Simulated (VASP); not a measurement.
**Geometry relaxation, with input and output: Be2Al5 (part 3 of 3)**

The same run, continued: Be2Al5 (P4/mmm, 7 atoms in the cell); Kohn-Sham DFT of a periodic cell, AM05, VASP PAW PBE potentials, recommended, no spin polarisation (VASP 6.6.1); cutoff 600 eV, 3×3×7 k-mesh, fermi-dirac of 0.05 eV. The structure was built on a prototype by a generator; it need not be a known phase. It belongs to a series of runs on one base structure; here: xc = AM05.

Geometry of the input (Å; fractional positions):
```
6.4106  0.0000  0.0000
0.0000  6.4106  0.0000
0.0000  0.0000  2.6881
Be 0.5000  0.0000  0.0000
Be 0.0000  0.5000  0.0000
Al 0.7907  0.7907  0.5000
Al 0.2093  0.2093  0.5000
Al 0.2093  0.7907  0.5000
Al 0.7907  0.2093  0.5000
Al 0.5000  0.5000  0.5000
```

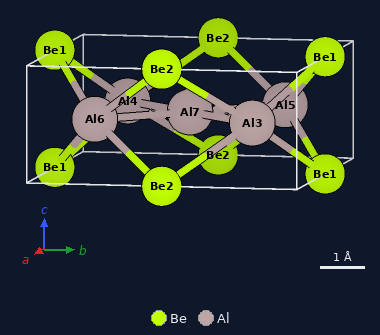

*The geometry at step 3, counting from 0 (ball-and-stick view of the cell of the calculation, seen slightly off an axis; atoms are numbered from 1 in the order of the input).*

Parts of OUTCAR, continued:
```
------------------------ aborting loop because EDIFF is reached ----------------------------------------

  FORCE on cell =-STRESS in cart. coord.  units (eV):
  Direction    XX          YY          ZZ          XY          YZ          ZX
  --------------------------------------------------------------------------------------
  -------------------------------------------------------------------------------------
  Total        0.3854155      0.3854155      0.6500922      0.0000000      0.0000000      0.0000000
  in kB        5.7561087      5.7561087      9.7090058      0.0000000      0.0000000      0.0000000
  external PRESSURE =       7.0737411 kB  Pullay stress =       0.0000000 kB

 VOLUME and BASIS-vectors are now :
 -----------------------------------------------------------------------------
  energy-cutoff  :      600.00
  volume of cell :      107.28
      direct lattice vectors                 reciprocal lattice vectors
     6.303240112  0.000000000  0.000000000     0.158648565  0.000000000  0.000000000
     0.000000000  6.303240112 -0.000000000     0.000000000  0.158648565 -0.000000000
     0.000000000  0.000000000  2.700120125     0.000000000  0.000000000  0.370353893

 POSITION                                       TOTAL-FORCE (eV/Angst)
 -----------------------------------------------------------------------------------
      3.15162      0.00000      0.00000         0.000000     -0.000000      0.000000
      0.00000      3.15162     -0.00000         0.000000      0.000000      0.000000
      4.98903      4.98903      1.35006         0.009983      0.009983     -0.000000
      1.31421      1.31421      1.35006        -0.009983     -0.009983      0.000000
      1.31421      4.98903      1.35006        -0.009983      0.009983     -0.000000
      4.98903      1.31421      1.35006         0.009983     -0.009983      0.000000
      3.15162      3.15162      1.35006         0.000000      0.000000      0.000000
 -----------------------------------------------------------------------------------
    total drift:                               -0.000000     -0.000000      0.000000

  FREE ENERGIE OF THE ION-ELECTRON SYSTEM (eV)
  ---------------------------------------------------
  free  energy   TOTEN  =       -25.0024011226 eV

  energy  without entropy=      -24.9840085410  energy(sigma->0) =      -24.99320483

--------------------------------------- Ionic step        6  -------------------------------------------

 number of electron      19.0000000 magnetization

------------------------ aborting loop because EDIFF is reached ----------------------------------------

  FORCE on cell =-STRESS in cart. coord.  units (eV):
  Direction    XX          YY          ZZ          XY          YZ          ZX
  --------------------------------------------------------------------------------------
  -------------------------------------------------------------------------------------
  Total       -0.0524543     -0.0524543     -0.1434484      0.0000000      0.0000000      0.0000000
  in kB       -0.7752718     -0.7752718     -2.1201585      0.0000000      0.0000000      0.0000000
  external PRESSURE =      -1.2235674 kB  Pullay stress =       0.0000000 kB

 VOLUME and BASIS-vectors are now :
 -----------------------------------------------------------------------------
  energy-cutoff  :      600.00
  volume of cell :      108.40
      direct lattice vectors                 reciprocal lattice vectors
     6.318798066  0.000000000  0.000000000     0.158257946  0.000000000  0.000000000
     0.000000000  6.318798066 -0.000000000     0.000000000  0.158257946 -0.000000000
     0.000000000  0.000000000  2.714993875     0.000000000  0.000000000  0.368324956

 POSITION                                       TOTAL-FORCE (eV/Angst)
 -----------------------------------------------------------------------------------
      3.15940      6.31880     -0.00000        -0.000000      0.000000     -0.000000
      0.00000      3.15940     -0.00000        -0.000000      0.000000     -0.000000
      5.00209      5.00209      1.35750         0.002017      0.002017     -0.000000
      1.31671      1.31671      1.35750        -0.002017     -0.002017      0.000000
      1.31671      5.00209      1.35750        -0.002017      0.002017     -0.000000
      5.00209      1.31671      1.35750         0.002017     -0.002017      0.000000
      3.15940      3.15940      1.35750        -0.000000      0.000000     -0.000000
 -----------------------------------------------------------------------------------
    total drift:                                0.000000     -0.000000      0.000000

  FREE ENERGIE OF THE ION-ELECTRON SYSTEM (eV)
  ---------------------------------------------------
  free  energy   TOTEN  =       -25.0046198750 eV

  energy  without entropy=      -24.9868079592  energy(sigma->0) =      -24.99571392

--------------------------------------- Ionic step        7  -------------------------------------------

 number of electron      19.0000000 magnetization

 Free energy of the ion-electron system (eV)
  ---------------------------------------------------
  ext. energy  EPLUGINS =         0.00000000
  ---------------------------------------------------
  free energy    TOTEN  =       -25.00470528 eV

  energy without entropy =      -24.98681576  energy(sigma->0) =      -24.99576052

 E-fermi :   6.6628     XC(G=0):  -9.9667

 val. band max:        6.6284999072   @ k =   0.0000   0.0000   0.4286
 cond. band min:       6.8157659103   @ k =   0.3333   0.0000   0.1429
 fundamental gap:      0.1872660031
 Fermi energy:         6.6628016509

 k-point     1 :       0.0000    0.0000    0.0000
  band No.  band energies     occupation
      1      -3.7375      2.00000
      2      -0.6008      2.00000
      3      -0.6008      2.00000
      4       0.0775      2.00000
      5       0.1968      2.00000
      6       2.8354      2.00000
      7       2.8354      2.00000
      8       3.2717      2.00000
      9       4.3361      2.00000
     10       9.2161      0.00000
     11       9.2161      0.00000
     12      10.5058      0.00000
     13      11.2693      0.00000

 k-point     2 :       0.3333    0.0000    0.0000
  band No.  band energies     occupation
      1      -3.3467      2.00000
      2      -2.1843      2.00000
      3      -0.2330      2.00000
      4       0.4758      2.00000
      5       1.1087      2.00000
      6       1.4758      2.00000
      7       2.6214      2.00000
      8       5.6722      2.00000
      9       5.7306      2.00000
     10       6.5253      1.87981
     11       9.2866      0.00000
     12       9.3342      0.00000
     13       9.5786      0.00000

 k-point     3 :       0.3333    0.3333    0.0000
  band No.  band energies     occupation
      1      -2.9585      2.00000
      2      -1.8783      2.00000
      3      -1.7102      2.00000
      4      -0.6361      2.00000
      5       2.5551      2.00000
      6       2.9633      2.00000
      7       3.6435      2.00000
      8       4.5554      2.00000
      9       6.1198      1.99996
     10       6.5500      1.81041
     11       7.4891      0.00000
     12       7.6254      0.00000
     13       8.6168      0.00000

 k-point     4 :       0.0000    0.0000    0.1429
  band No.  band energies     occupation
      1      -3.3445      2.00000
      2      -0.1977      2.00000
      3      -0.1977      2.00000
      4       0.4718      2.00000
      5       0.5277      2.00000
      6       3.2185      2.00000
      7       3.2185      2.00000
      8       3.6675      2.00000
      9       4.6506      2.00000
     10       9.5252      0.00000
     11       9.5252      0.00000
     12       9.5764      0.00000
     13      10.8716      0.00000

 k-point     5 :       0.3333    0.0000    0.1429
  band No.  band energies     occupation
      1      -2.9542      2.00000
      2      -1.7925      2.00000
      3       0.1691      2.00000
      4       0.8389      2.00000
      5       1.5045      2.00000
      6       1.8395      2.00000
      7       2.9899      2.00000
      8       6.0425      1.99999
      9       6.1076      1.99997
     10       6.8158      0.08964
     11       9.5834      0.00000
     12       9.6284      0.00000
     13       9.8634      0.00000

 [... the levels of 6 k-points are left out ...]

 k-point    12 :       0.3333    0.3333    0.4286
  band No.  band energies     occupation
      1       0.4809      2.00000
      2       1.5440      2.00000
      3       1.7032      2.00000
      4       2.6945      2.00000
      5       3.3458      2.00000
      6       4.1698      2.00000
      7       4.3742      2.00000
      8       5.3489      2.00000
      9       6.1141      1.99997
     10       6.4046      1.98862
     11       6.9521      0.00613
     12       7.9568      0.00000
     13       8.5178      0.00000

------------------------ aborting loop because EDIFF is reached ----------------------------------------

  FORCE on cell =-STRESS in cart. coord.  units (eV):
  Direction    XX          YY          ZZ          XY          YZ          ZX
  --------------------------------------------------------------------------------------
  -------------------------------------------------------------------------------------
  Total        0.0165720      0.0165720     -0.0179222      0.0000000      0.0000000      0.0000000
  in kB        0.2453462      0.2453462     -0.2653352      0.0000000      0.0000000      0.0000000
  external PRESSURE =       0.0751191 kB  Pullay stress =       0.0000000 kB

 VOLUME and BASIS-vectors are now :
 -----------------------------------------------------------------------------
  energy-cutoff  :      600.00
  volume of cell :      108.22
      direct lattice vectors                 reciprocal lattice vectors
     6.316279961  0.000000000  0.000000000     0.158321038  0.000000000  0.000000000
     0.000000000  6.316279961 -0.000000000     0.000000000  0.158321038 -0.000000000
     0.000000000  0.000000000  2.712586510     0.000000000  0.000000000  0.368651837

 POSITION                                       TOTAL-FORCE (eV/Angst)
 -----------------------------------------------------------------------------------
      3.15814      0.00000      0.00000         0.000000     -0.000000     -0.000000
      0.00000      3.15814     -0.00000         0.000000      0.000000     -0.000000
      4.99998      4.99998      1.35629         0.003299      0.003299     -0.000000
      1.31630      1.31630      1.35629        -0.003299     -0.003299      0.000000
      1.31630      4.99998      1.35629        -0.003299      0.003299     -0.000000
      4.99998      1.31630      1.35629         0.003299     -0.003299      0.000000
      3.15814      3.15814      1.35629         0.000000      0.000000     -0.000000
 -----------------------------------------------------------------------------------
    total drift:                               -0.000000     -0.000000      0.000000

  FREE ENERGIE OF THE ION-ELECTRON SYSTEM (eV)
  ---------------------------------------------------
  free  energy   TOTEN  =       -25.0047052759 eV

  energy  without entropy=      -24.9868157563  energy(sigma->0) =      -24.99576052

 reached required accuracy - stopping structural energy minimisation
```

CONTCAR:
```
Be2Al5
   1.00000000000000
     6.3162799605189557    0.0000000000000000    0.0000000000000000
     0.0000000000000000    6.3162799605189557   -0.0000000000000000
     0.0000000000000000    0.0000000000000000    2.7125865101686593
  Be              Al
     2     5
Direct
     0.5000000000000000    0.0000000000000000    0.0000000000000000
     0.0000000000000000    0.5000000000000000    0.0000000000000000
     0.7916015261289636    0.7916015261289636    0.5000000000000000
     0.2083984738710364    0.2083984738710364    0.5000000000000000
     0.2083984738710364    0.7916015261289636    0.5000000000000000
     0.7916015261289636    0.2083984738710364    0.5000000000000000
     0.5000000000000000    0.5000000000000000    0.5000000000000000

  0.00000000E+00  0.00000000E+00  0.00000000E+00
  0.00000000E+00  0.00000000E+00  0.00000000E+00
  0.00000000E+00  0.00000000E+00  0.00000000E+00
  0.00000000E+00  0.00000000E+00  0.00000000E+00
  0.00000000E+00  0.00000000E+00  0.00000000E+00
  0.00000000E+00  0.00000000E+00  0.00000000E+00
  0.00000000E+00  0.00000000E+00  0.00000000E+00
```

Trajectory as extended XYZ (Å, eV, eV/Å), 7 frames, from step=0 to step=6:
```
7
Lattice="6.4106 0.0000 0.0000 0.0000 6.4106 0.0000 0.0000 0.0000 2.6881" Properties=species:S:1:pos:R:3:forces:R:3 step=0 energy=-24.98065
Be    3.2053    0.0000    0.0000    0.0000   0.0000   0.0000
Be    0.0000    3.2053    0.0000    0.0000   0.0000   0.0000
Al    5.0686    5.0686    1.3440    0.0362   0.0362   0.0000
Al    1.3420    1.3420    1.3440   -0.0362  -0.0362   0.0000
Al    1.3420    5.0686    1.3440   -0.0362   0.0362   0.0000
Al    5.0686    1.3420    1.3440    0.0362  -0.0362   0.0000
Al    3.2053    3.2053    1.3440    0.0000   0.0000   0.0000
7
Lattice="6.3588 0.0000 0.0000 0.0000 6.3588 -0.0000 0.0000 0.0000 2.6797" Properties=species:S:1:pos:R:3:forces:R:3 step=1 energy=-24.99360
Be    3.1794    6.3588    0.0000    0.0000   0.0000   0.0000
Be    0.0000    3.1794    0.0000    0.0000   0.0000   0.0000
Al    5.0294    5.0294    1.3399    0.0346   0.0346   0.0000
Al    1.3294    1.3294    1.3399   -0.0346  -0.0346   0.0000
Al    1.3294    5.0294    1.3399   -0.0346   0.0346   0.0000
Al    5.0294    1.3294    1.3399    0.0346  -0.0346   0.0000
Al    3.1794    3.1794    1.3399    0.0000   0.0000   0.0000
7
Lattice="6.3461 0.0000 0.0000 0.0000 6.3461 -0.0000 0.0000 0.0000 2.6777" Properties=species:S:1:pos:R:3:forces:R:3 step=2 energy=-24.99419
Be    3.1730    0.0000    0.0000    0.0000   0.0000   0.0000
Be    0.0000    3.1730    0.0000    0.0000   0.0000   0.0000
Al    5.0197    5.0197    1.3388    0.0331   0.0331   0.0000
Al    1.3263    1.3263    1.3388   -0.0331  -0.0331   0.0000
Al    1.3263    5.0197    1.3388   -0.0331   0.0331   0.0000
Al    5.0197    1.3263    1.3388    0.0331  -0.0331   0.0000
Al    3.1730    3.1730    1.3388    0.0000   0.0000   0.0000
7
Lattice="6.3119 0.0000 0.0000 0.0000 6.3119 -0.0000 0.0000 0.0000 2.6956" Properties=species:S:1:pos:R:3:forces:R:3 step=3 energy=-25.00193
Be    3.1559    6.3119    0.0000    0.0000   0.0000   0.0000
Be    0.0000    3.1559    0.0000    0.0000   0.0000   0.0000
Al    4.9952    4.9952    1.3478    0.0159   0.0159   0.0000
Al    1.3166    1.3166    1.3478   -0.0159  -0.0159   0.0000
Al    1.3166    4.9952    1.3478   -0.0159   0.0159   0.0000
Al    4.9952    1.3166    1.3478    0.0159  -0.0159   0.0000
Al    3.1559    3.1559    1.3478    0.0000   0.0000   0.0000
7
Lattice="6.3032 0.0000 0.0000 0.0000 6.3032 -0.0000 0.0000 0.0000 2.7001" Properties=species:S:1:pos:R:3:forces:R:3 step=4 energy=-25.00240
Be    3.1516    0.0000    0.0000    0.0000   0.0000   0.0000
Be    0.0000    3.1516    0.0000    0.0000   0.0000   0.0000
Al    4.9890    4.9890    1.3501    0.0100   0.0100   0.0000
Al    1.3142    1.3142    1.3501   -0.0100  -0.0100   0.0000
Al    1.3142    4.9890    1.3501   -0.0100   0.0100   0.0000
Al    4.9890    1.3142    1.3501    0.0100  -0.0100   0.0000
Al    3.1516    3.1516    1.3501    0.0000   0.0000   0.0000
7
Lattice="6.3188 0.0000 0.0000 0.0000 6.3188 -0.0000 0.0000 0.0000 2.7150" Properties=species:S:1:pos:R:3:forces:R:3 step=5 energy=-25.00462
Be    3.1594    6.3188    0.0000    0.0000   0.0000   0.0000
Be    0.0000    3.1594    0.0000    0.0000   0.0000   0.0000
Al    5.0021    5.0021    1.3575    0.0020   0.0020   0.0000
Al    1.3167    1.3167    1.3575   -0.0020  -0.0020   0.0000
Al    1.3167    5.0021    1.3575   -0.0020   0.0020   0.0000
Al    5.0021    1.3167    1.3575    0.0020  -0.0020   0.0000
Al    3.1594    3.1594    1.3575    0.0000   0.0000   0.0000
7
Lattice="6.3163 0.0000 0.0000 0.0000 6.3163 -0.0000 0.0000 0.0000 2.7126" Properties=species:S:1:pos:R:3:forces:R:3 step=6 energy=-25.00471
Be    3.1581    0.0000    0.0000    0.0000   0.0000   0.0000
Be    0.0000    3.1581    0.0000    0.0000   0.0000   0.0000
Al    5.0000    5.0000    1.3563    0.0033   0.0033   0.0000
Al    1.3163    1.3163    1.3563   -0.0033  -0.0033   0.0000
Al    1.3163    5.0000    1.3563   -0.0033   0.0033   0.0000
Al    5.0000    1.3163    1.3563    0.0033  -0.0033   0.0000
Al    3.1581    3.1581    1.3563    0.0000   0.0000   0.0000
```

Run time: the AM05 cell relaxation behind this (7 atoms in its input) took 53 s on one MPI rank of Intel Xeon 6975P-C (Granite Rapids). Command: `mpirun -np 1 vasp_std > vasp.out`. The host was shared, so the time is rough.

A closer look at the VASP input:

There is a warning in the output of the VASP run above:

```
Your highest band is occupied at some k-points! Unless you are
performing a calculation for an insulator or semiconductor, without
unoccupied bands, you have included TOO FEW BANDS!! Please increase
the parameter NBANDS in file INCAR to ensure that the highest band
is unoccupied at all k-points. It is always recommended to include
a few unoccupied bands to accelerate the convergence of
molecular-dynamics runs (even for insulators or semiconductors),
since the presence of unoccupied bands improves wavefunction
prediction and helps to suppress 'band-crossings'.
```

With 13 bands the highest one wasn't always empty. A run without an empty band can't tell whether further states should be occupied, and if they should, its results are off.

So the calculation was run again with this line in the INCAR, and nothing else changed:

```
NBANDS = 19
```

The warning no longer appears.

|  | first run | second run |
| --- | --- | --- |
| energy per atom, σ → 0 (eV) | -3.5708 | -3.5708 |
| relaxed volume per atom (Å³) | 15.46 | 15.46 |
| relaxed length of the first cell vector (Å) | 6.316 | 6.316 |
| relaxed length of the third cell vector (Å) | 2.713 | 2.713 |

Here the values hardly move, which could only be known by checking.

Both runs used VASP 6.6.1, the later one in a build with local bug fixes. The second took 92 s on one core of an Intel Xeon 6975P-C, on a shared host.
